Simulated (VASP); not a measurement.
**Geometry relaxation of Ge₃B₂C₃ (part 3 of 4)**

The same run, continued: Ge₃B₂C₃ (P1, 8 atoms in the cell); Kohn-Sham DFT of a periodic cell, PBE, VASP PAW PBE potentials, recommended, no spin polarisation (VASP 6.6.1); cutoff 520 eV, 5×5×5 k-mesh, Gaussian smearing of 0.15 eV. The structure was built on a prototype by a generator; it need not be a known phase.

Geometry of the input (Å; fractional positions):
```
3.0727  1.8289  2.6132
-3.1304  1.7482  2.7355
-0.0987  -3.6515  2.7247
Ge 0.0075  0.4802  0.4928
Ge 0.5173  0.9887  0.4933
Ge 0.4818  0.4859  0.0342
B  0.0119  0.9665  0.9518
B  0.8342  0.7595  0.7702
C  0.2291  0.2101  0.7824
C  0.2305  0.7587  0.1921
C  0.7610  0.2130  0.2491
```

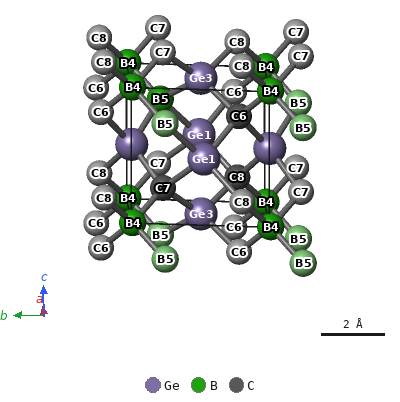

Figure 1. The geometry at step 5, counting from 0 (ball-and-stick view of the cell of the calculation, seen at an oblique angle; neighbours outside the cell are drawn fainter; atoms are numbered from 1 in the order of the input).

## Parts of OUTCAR, continued
```
 -----------------------------------------------------------------------------------
     -1.46875     -0.89144      2.55095         0.037296      0.018111     -0.032482
     -1.49991      0.90033      5.19887         0.030024      0.019462     -0.020873
      0.06728     -1.80770      5.19460         0.014428      0.022303     -0.013842
     -3.03013      1.78487      2.67648        -0.025955     -0.032255     -0.027500
      0.10333      0.02391      6.21126        -0.049019     -0.061162      0.006238
      0.07645     -1.96472      3.22121         0.002475      0.030143      0.055089
     -1.62803      0.98229      3.22548        -0.014281      0.024852      0.037025
      1.81947      1.00838      3.23723         0.005032     -0.021453     -0.003654
 -----------------------------------------------------------------------------------
    total drift:                                0.001243      0.014804      0.006064

  FREE ENERGIE OF THE ION-ELECTRON SYSTEM (eV)
  ---------------------------------------------------
  free  energy   TOTEN  =       -49.8470621832 eV

  energy  without entropy=      -49.8038266796  energy(sigma->0) =      -49.82544443

--------------------------------------- Ionic step       14  -------------------------------------------

 number of electron      59.9999998 magnetization

 Free energy of the ion-electron system (eV)
  ---------------------------------------------------
  ext. energy  EPLUGINS =         0.00000000
  ---------------------------------------------------
  free energy    TOTEN  =       -49.84785825 eV

  energy without entropy =      -49.80416183  energy(sigma->0) =      -49.82601004

 E-fermi :   6.3303     XC(G=0): -11.5666

 val. band max:        6.3298375182   @ k =   0.0000  -0.0000   0.2000
 cond. band min:       6.3363248591   @ k =  -0.4000   0.4000   0.0000
 fundamental gap:      0.0064873409
 Fermi energy:         6.3302915204

 k-point     1 :       0.0000    0.0000    0.0000
  band No.  band energies     occupation
      1     -17.9194      2.00000
      2     -17.8962      2.00000
      3     -17.8849      2.00000
      4     -17.8541      2.00000
      5     -17.8221      2.00000
      6     -17.8080      2.00000
      7     -17.8001      2.00000
      8     -17.7849      2.00000
      9     -17.7726      2.00000
     10     -17.7467      2.00000
     11     -17.7409      2.00000
     12     -17.7365      2.00000
     13     -17.7297      2.00000
     14     -17.7153      2.00000
     15     -17.6591      2.00000
     16      -8.8769      2.00000
     17      -4.1430      2.00000
     18      -4.1096      2.00000
     19      -2.0446      2.00000
     20      -1.9711      2.00000
     21      -1.8119      2.00000
     22      -1.0619      2.00000
     23       2.6913      2.00000
     24       2.7096      2.00000
     25       3.2068      2.00000
     26       3.3791      2.00000
     27       3.5967      2.00000
     28       3.7001      2.00000
     29       7.0527      0.00000
     30       7.5160      0.00000
     31       7.6483      0.00000
     32       8.3738      0.00000
     33       8.6152      0.00000
     34       8.7007      0.00000
     35       9.8349      0.00000
     36      10.0166      0.00000

 k-point     2 :       0.2000   -0.0000    0.0000
  band No.  band energies     occupation
      1     -17.9186      2.00000
      2     -17.8896      2.00000
      3     -17.8769      2.00000
      4     -17.8516      2.00000
      5     -17.8224      2.00000
      6     -17.8077      2.00000
      7     -17.8001      2.00000
      8     -17.7849      2.00000
      9     -17.7719      2.00000
     10     -17.7512      2.00000
     11     -17.7480      2.00000
     12     -17.7347      2.00000
     13     -17.7315      2.00000
     14     -17.7196      2.00000
     15     -17.6623      2.00000
     16      -8.6377      2.00000
     17      -5.1352      2.00000
     18      -4.0334      2.00000
     19      -2.1240      2.00000
     20      -1.8205      2.00000
     21      -1.5041      2.00000
     22       0.1966      2.00000
     23       2.2845      2.00000
     24       2.4640      2.00000
     25       2.7161      2.00000
     26       2.7992      2.00000
     27       3.5084      2.00000
     28       3.7962      2.00000
     29       6.3203      1.07541
     30       6.8008      0.00001
     31       7.2140      0.00000
     32       8.8276      0.00000
     33       9.3803      0.00000
     34       9.5424      0.00000
     35      10.4148      0.00000
     36      10.8782      0.00000

 k-point     3 :       0.4000    0.0000    0.0000
  band No.  band energies     occupation
      1     -17.9172      2.00000
      2     -17.8774      2.00000
      3     -17.8607      2.00000
      4     -17.8474      2.00000
      5     -17.8235      2.00000
      6     -17.8073      2.00000
      7     -17.7995      2.00000
      8     -17.7849      2.00000
      9     -17.7701      2.00000
     10     -17.7648      2.00000
     11     -17.7620      2.00000
     12     -17.7352      2.00000
     13     -17.7286      2.00000
     14     -17.7248      2.00000
     15     -17.6684      2.00000
     16      -7.9712      2.00000
     17      -6.5545      2.00000
     18      -3.8995      2.00000
     19      -1.9229      2.00000
     20      -1.5188      2.00000
     21      -1.2311      2.00000
     22       1.6815      2.00000
     23       1.7029      2.00000
     24       1.8800      2.00000
     25       1.9026      2.00000
     26       2.5800      2.00000
     27       3.9648      2.00000
     28       4.2141      2.00000
     29       4.7195      2.00000
     30       5.5382      2.00000
     31       6.3060      1.18125
     32       9.5298      0.00000
     33      10.6118      0.00000
     34      10.9865      0.00000
     35      11.4161      0.00000
     36      11.7790      0.00000

 k-point     4 :       0.0000    0.2000    0.0000
  band No.  band energies     occupation
      1     -17.9095      2.00000
      2     -17.8935      2.00000
      3     -17.8780      2.00000
      4     -17.8490      2.00000
      5     -17.8265      2.00000
      6     -17.8108      2.00000
      7     -17.8018      2.00000
      8     -17.7922      2.00000
      9     -17.7687      2.00000
     10     -17.7499      2.00000
     11     -17.7445      2.00000
     12     -17.7383      2.00000
     13     -17.7304      2.00000
     14     -17.7173      2.00000
     15     -17.6607      2.00000
     16      -8.6322      2.00000
     17      -5.1012      2.00000
     18      -4.0522      2.00000
     19      -2.1463      2.00000
     20      -1.8662      2.00000
     21      -1.5222      2.00000
     22       0.2739      2.00000
     23       2.2660      2.00000
     24       2.4502      2.00000
     25       2.7265      2.00000
     26       2.8571      2.00000
     27       3.5444      2.00000
     28       3.6674      2.00000
     29       6.3297      1.00413
     30       6.8781      0.00000
     31       7.1117      0.00000
     32       8.7909      0.00000
     33       9.4448      0.00000
     34       9.5078      0.00000
     35      10.2983      0.00000
     36      11.0374      0.00000

 k-point     5 :       0.2000    0.2000    0.0000
  band No.  band energies     occupation
      1     -17.9086      2.00000
      2     -17.8875      2.00000
      3     -17.8743      2.00000
      4     -17.8467      2.00000
      5     -17.8270      2.00000
      6     -17.8109      2.00000
      7     -17.8020      2.00000
      8     -17.7913      2.00000
      9     -17.7677      2.00000
     10     -17.7550      2.00000
     11     -17.7502      2.00000
     12     -17.7354      2.00000
     13     -17.7313      2.00000
     14     -17.7203      2.00000
     15     -17.6633      2.00000
     16      -8.4021      2.00000
     17      -5.2171      2.00000
     18      -4.5936      2.00000
     19      -2.6569      2.00000
     20      -1.5286      2.00000
     21      -0.5529      2.00000
     22       0.3741      2.00000
     23       1.3590      2.00000
     24       2.4814      2.00000
     25       2.8458      2.00000
     26       3.2203      2.00000
     27       3.3068      2.00000
     28       3.8014      2.00000
     29       5.1221      2.00000
     30       6.3195      1.08116
     31       7.4151      0.00000
     32       9.4112      0.00000
     33       9.7835      0.00000
     34       9.9777      0.00000
     35      11.1499      0.00000
     36      11.5504      0.00000

 [... the levels of 18 k-points are left out ...]

 k-point    24 :       0.0000    0.4000    0.2000
  band No.  band energies     occupation
      1     -17.8928      2.00000
      2     -17.8841      2.00000
      3     -17.8602      2.00000
      4     -17.8385      2.00000
      5     -17.8344      2.00000
      6     -17.8178      2.00000
      7     -17.8140      2.00000
      8     -17.7979      2.00000
      9     -17.7654      2.00000
     10     -17.7551      2.00000
     11     -17.7516      2.00000
     12     -17.7421      2.00000
     13     -17.7325      2.00000
     14     -17.7219      2.00000
     15     -17.6640      2.00000
     16      -7.7268      2.00000
     17      -6.3375      2.00000
     18      -4.5080      2.00000
     19      -2.8481      2.00000
     20      -1.2465      2.00000
     21      -0.5403      2.00000
     22       0.9039      2.00000
     23       1.4174      2.00000
     24       2.0662      2.00000
     25       2.8951      2.00000
     26       3.0370      2.00000
     27       3.5697      2.00000
     28       3.8870      2.00000
     29       4.3729      2.00000
     30       5.2370      2.00000
     31       6.6759      0.00112
     32      10.2703      0.00000
     33      11.0376      0.00000
     34      11.5145      0.00000
     35      11.7184      0.00000
     36      12.2160      0.00000

 [... further k-points ...]

------------------------ aborting loop because EDIFF is reached ----------------------------------------

  FORCE on cell =-STRESS in cart. coord.  units (eV):
  Direction    XX          YY          ZZ          XY          YZ          ZX
  --------------------------------------------------------------------------------------
  -------------------------------------------------------------------------------------
  Total       -0.0973032      0.0079562     -0.0211182     -0.0894361     -0.0117186      0.0314254
  in kB       -1.7442461      0.1426226     -0.3785619     -1.6032219     -0.2100664      0.5633289
  external PRESSURE =      -0.6600618 kB  Pullay stress =       0.0000000 kB

 VOLUME and BASIS-vectors are now :
 -----------------------------------------------------------------------------
  energy-cutoff  :      520.00
  volume of cell :       89.38
      direct lattice vectors                 reciprocal lattice vectors
     3.143529244  1.813499319  2.660061422     0.158960757  0.091826461  0.125476420
    -3.119135691  1.783122346  2.646571811    -0.160400965  0.093505636  0.125806386
    -0.016123525 -3.586271018  2.644939851     0.000630371 -0.185914779  0.126002630

 POSITION                                       TOTAL-FORCE (eV/Angst)
 -----------------------------------------------------------------------------------
     -1.46807     -0.89306      2.55197         0.013392      0.024545     -0.007553
     -1.50050      0.90114      5.19989         0.013941      0.020484      0.012174
      0.06780     -1.81150      5.19744         0.016189     -0.011206      0.013737
     -3.03358      1.78507      2.67663        -0.008088      0.009097     -0.008740
      0.09860      0.01715      6.21537        -0.015124     -0.023039     -0.002854
      0.07698     -1.96779      3.22619        -0.006882     -0.016309      0.004364
     -1.62977      0.98370      3.22890        -0.016156      0.005202     -0.013251
      1.81849      1.00646      3.23776         0.002727     -0.008774      0.002123
 -----------------------------------------------------------------------------------
    total drift:                               -0.004200      0.015374      0.014331

  FREE ENERGIE OF THE ION-ELECTRON SYSTEM (eV)
  ---------------------------------------------------
  free  energy   TOTEN  =       -49.8478582533 eV

  energy  without entropy=      -49.8041618296  energy(sigma->0) =      -49.82601004

 reached required accuracy - stopping structural energy minimisation
```

## CONTCAR
```
Ge3B2C3
   1.00000000000000
     3.1435292438841076    1.8134993189548076    2.6600614219003873
    -3.1191356910004528    1.7831223458298460    2.6465718109739913
    -0.0161235254633512   -3.5862710180091377    2.6449398508527309
  Ge              B               C
     3     2     3
Direct
     0.0048389883681938    0.4730276171710747    0.4866625613419845
     0.4966912887361130    0.9791231077627881    0.4867194685687768
     0.4965902887907522    0.4736105859208865    0.9917180144420976
     0.0175500021616648    0.9902401895509112    0.0034802407221155
     0.7971304699386894    0.7677222577623996    0.7800263848749275
     0.2363532610858195    0.2095292335582487    0.7723979193094147
     0.2364107384173742    0.7596144702086264    0.2229384101977167
     0.7877515525013976    0.2097532180650713    0.2219963405429656

  0.00000000E+00  0.00000000E+00  0.00000000E+00
  0.00000000E+00  0.00000000E+00  0.00000000E+00
  0.00000000E+00  0.00000000E+00  0.00000000E+00
  0.00000000E+00  0.00000000E+00  0.00000000E+00
  0.00000000E+00  0.00000000E+00  0.00000000E+00
  0.00000000E+00  0.00000000E+00  0.00000000E+00
  0.00000000E+00  0.00000000E+00  0.00000000E+00
  0.00000000E+00  0.00000000E+00  0.00000000E+00
```

## Trajectory as extended XYZ (Å, eV, eV/Å), 14 frames, from step=0 to step=13
```
8
Lattice="3.0727 1.8289 2.6132 -3.1304 1.7482 2.7355 -0.0987 -3.6515 2.7247" Properties=species:S:1:pos:R:3:forces:R:3 step=0 energy=-47.92866
Ge   -1.5288   -0.9464    2.6757    0.6111   0.7068  -1.3035
Ge   -1.5543    0.8734    5.4006   -0.9587  -2.2162  -1.9232
Ge   -0.0440    1.6057    2.6815    2.4255   2.1069  -2.1689
B    -3.0827   -1.7641    5.2684   -0.3387  -0.8760   5.1970
B     0.1098    0.0412    6.3561   -1.1530  -1.3220  -3.6197
C    -0.0309   -2.0708    3.3052    0.5452   0.7988   0.5125
C    -1.6858    1.0464    3.2013   -1.7655  -1.8017   2.0232
C     1.6467    0.8545    3.2501    0.6341   2.6033   1.2827
8
Lattice="3.2020 1.8742 2.6446 -3.2395 1.7999 2.7359 -0.0851 -3.6901 2.7004" Properties=species:S:1:pos:R:3:forces:R:3 step=1 energy=-49.14619
Ge   -1.5433   -0.9061    2.6015   -0.1249  -0.2380   0.8611
Ge   -1.6370    0.8196    5.3114    0.1296   0.6432   0.3008
Ge    0.0867    1.7537    2.5926   -0.7351   0.6340   0.4075
B    -3.1893   -1.7914    5.4965   -0.6482  -0.9190  -0.8979
B     0.0867    0.0225    6.1883   -0.7725  -0.2608   1.1371
C     0.0138   -2.0405    3.3185    0.0005   0.4340  -0.4945
C    -1.8241    1.0011    3.3008    1.2725  -0.1085   0.1270
C     1.7572    1.0184    3.3311    0.8781  -0.1850  -1.4410
8
Lattice="3.1602 1.8595 2.6344 -3.2042 1.7832 2.7358 -0.0895 -3.6777 2.7082" Properties=species:S:1:pos:R:3:forces:R:3 step=2 energy=-49.30272
Ge   -1.5385   -0.9191    2.6255    0.1425   0.0924   0.0318
Ge   -1.6105    0.8368    5.3401   -0.2711   0.2521  -0.4358
Ge    0.0448    1.7059    2.6215   -0.4042   0.9018  -0.3379
B    -3.1548   -1.7825    5.4228   -0.4905  -1.0141  -0.0942
B     0.0938    0.0283    6.2425   -0.9531  -0.5996   0.7382
C    -0.0005   -2.0502    3.3143    0.1672   0.6149  -0.0444
C    -1.7797    1.0157    3.2686    0.9504  -0.4738   0.7515
C     1.7216    0.9657    3.3050    0.8587   0.2263  -0.6092
8
Lattice="3.1664 1.8128 2.6164 -3.1586 1.7752 2.6288 -0.0311 -3.5932 2.6250" Properties=species:S:1:pos:R:3:forces:R:3 step=3 energy=-49.69700
Ge   -1.4787   -0.8743    2.5284   -0.0578  -0.3340   0.4360
Ge   -1.5518    0.8460    5.1543    0.2664   0.4263   0.3582
Ge    0.0657    1.7324    2.5338   -0.0149   0.3311   0.3769
B    -3.0758   -1.7589    5.2609   -0.5095  -0.6714  -0.0215
B     0.1283    0.0152    6.0950   -0.5006  -0.0974   0.6012
C     0.0667   -1.9653    3.2237   -0.1697  -0.0643  -0.4924
C    -1.6978    0.9854    3.2097    0.4042   0.1063  -0.2654
C     1.7924    0.9726    3.2286    0.5820   0.3035  -0.9931
8
Lattice="3.1670 1.8080 2.6145 -3.1540 1.7744 2.6179 -0.0251 -3.5846 2.6165" Properties=species:S:1:pos:R:3:forces:R:3 step=4 energy=-49.70109
Ge   -1.4726   -0.8697    2.5186   -0.0854  -0.3895   0.4829
Ge   -1.5459    0.8470    5.1354    0.3430   0.4508   0.4867
Ge    0.0427   -1.8495    5.1413    0.0204   0.2634   0.4602
B    -3.0678   -1.7564    5.2444   -0.4852  -0.6134  -0.0237
B     0.1318    0.0138    6.0800   -0.4489  -0.0329   0.5867
C     0.0736   -1.9566    3.2145   -0.2186  -0.1413  -0.5500
C    -1.6895    0.9823    3.2037    0.3432   0.1720  -0.4215
C     1.7996    0.9733    3.2208    0.5314   0.2909  -1.0213
8
Lattice="3.1674 1.8051 2.6750 -3.1149 1.7714 2.6307 -0.0054 -3.5417 2.6275" Properties=species:S:1:pos:R:3:forces:R:3 step=5 energy=-49.81016
Ge   -1.4447   -0.8651    2.5505   -0.1535  -0.1602  -0.3837
Ge   -1.4885    0.8838    5.1940    0.2231   0.2536  -0.0848
Ge    0.0807   -1.7778    5.1992    0.1662  -0.1161  -0.3535
B    -3.0352    1.7780    2.6503    0.1425   0.0972   0.1107
B     0.1381    0.0282    6.1777   -0.0199   0.2258   0.2685
C     0.0910   -1.9194    3.2151   -0.1471  -0.3653   0.1526
C    -1.6273    0.9849    3.2278   -0.0561   0.0489  -0.1418
C     1.8525    1.0028    3.2190   -0.1553   0.0162   0.4320
8
Lattice="3.1673 1.8057 2.6627 -3.1228 1.7720 2.6281 -0.0094 -3.5504 2.6253" Properties=species:S:1:pos:R:3:forces:R:3 step=6 energy=-49.81789
Ge   -1.4504   -0.8660    2.5440   -0.1346  -0.2188  -0.2440
Ge   -1.5002    0.8763    5.1821    0.2458   0.3015   0.0249
Ge    0.0730   -1.7924    5.1874    0.1294  -0.0341  -0.2031
B    -3.0462   -1.7621    5.2710   -0.0425  -0.0814   0.1050
B     0.1368    0.0253    6.1579   -0.1031   0.1694   0.3310
C     0.0875   -1.9269    3.2150   -0.1703  -0.3199   0.0222
C    -1.6400    0.9844    3.2229    0.0324   0.0718  -0.2003
C     1.8418    0.9968    3.2194    0.0429   0.1115   0.1643
8
Lattice="3.1774 1.8288 2.6689 -3.1308 1.7792 2.6424 -0.0218 -3.5726 2.6303" Properties=species:S:1:pos:R:3:forces:R:3 step=7 energy=-49.83893
Ge   -1.4661   -0.8841    2.5440   -0.0975   0.0122   0.0067
Ge   -1.4975    0.8988    5.2036   -0.0738   0.0436  -0.0869
Ge    0.0676   -1.7987    5.1942    0.0088   0.0118  -0.0605
B    -3.0489    1.7884    2.6654    0.0707   0.0051   0.0707
B     0.1215    0.0382    6.1947   -0.0051   0.0284   0.0630
C     0.0706   -1.9509    3.2224    0.0882  -0.0366  -0.0743
C    -1.6429    0.9932    3.2274    0.0887  -0.0872  -0.0285
C     1.8503    1.0182    3.2313   -0.0801   0.0227   0.1098
8
Lattice="3.1763 1.8263 2.6682 -3.1300 1.7784 2.6409 -0.0204 -3.5702 2.6298" Properties=species:S:1:pos:R:3:forces:R:3 step=8 energy=-49.83923
Ge   -1.4644   -0.8822    2.5440   -0.1059  -0.0179  -0.0227
Ge   -1.4978    0.8963    5.2013   -0.0404   0.0740  -0.0728
Ge    0.0681   -1.7980    5.1934    0.0245   0.0093  -0.0791
B    -3.0475    1.7884    2.6633    0.0580  -0.0047   0.0749
B     0.1232    0.0368    6.1907   -0.0156   0.0443   0.0946
C     0.0724   -1.9483    3.2216    0.0646  -0.0639  -0.0654
C    -1.6426    0.9922    3.2269    0.0818  -0.0717  -0.0449
C     1.8494    1.0159    3.2300   -0.0669   0.0307   0.1155
8
Lattice="3.1649 1.8217 2.6633 -3.1245 1.7793 2.6391 -0.0186 -3.5723 2.6304" Properties=species:S:1:pos:R:3:forces:R:3 step=9 energy=-49.84431
Ge   -1.4662   -0.8847    2.5415   -0.0341  -0.0151   0.0336
Ge   -1.4977    0.8987    5.1946   -0.0134   0.0370  -0.0465
Ge    0.0686   -1.8014    5.1865    0.0211   0.0407  -0.0127
B    -3.0403    1.7882    2.6653    0.0228  -0.0322   0.0250
B     0.1183    0.0348    6.1919   -0.0392  -0.0182   0.0324
C     0.0743   -1.9550    3.2177    0.0445   0.0098  -0.0450
C    -1.6367    0.9886    3.2217    0.0501  -0.0286  -0.0054
C     1.8396    1.0140    3.2313   -0.0519   0.0066   0.0187
```

(Continued in part 4 of 4.)

The PBE cell relaxation behind this (8 atoms in its input) took 12 min of wall time on 2 MPI ranks of Intel Xeon Platinum 8259CL (Skylake/Cascade Lake). Launch command: `mpirun -np 2 vasp_std > vasp.out`. The host was shared with other jobs.

A second look at the settings:

There is a warning in the output of the VASP run above:

```
You have a (more or less) 'small supercell' and for smaller cells
it is recommended to use the reciprocal-space projection scheme!
The real-space optimization is not efficient for small cells and it
is also less accurate ...
Therefore, set LREAL=.FALSE. in the INCAR file.
```

LREAL = Auto evaluates the projectors on a real-space grid. That approximation is meant to save time in large cells, and LREAL = .FALSE. avoids its error.

The run was repeated with this line in the INCAR, and nothing else changed:

```
LREAL = .FALSE.
```

The warning no longer appears.

|  | first run | second run |
| --- | --- | --- |
| energy per atom, σ → 0 (eV) | -6.2283 | -6.2280 |
| relaxed volume per atom (Å³) | 11.17 | 11.16 |

Here the values hardly move, which could only be known by checking.

Both runs used VASP 6.6.1, the later one in a build with local bug fixes. The second took 11 min on one core of an Intel Xeon 6975P-C, on a shared host.
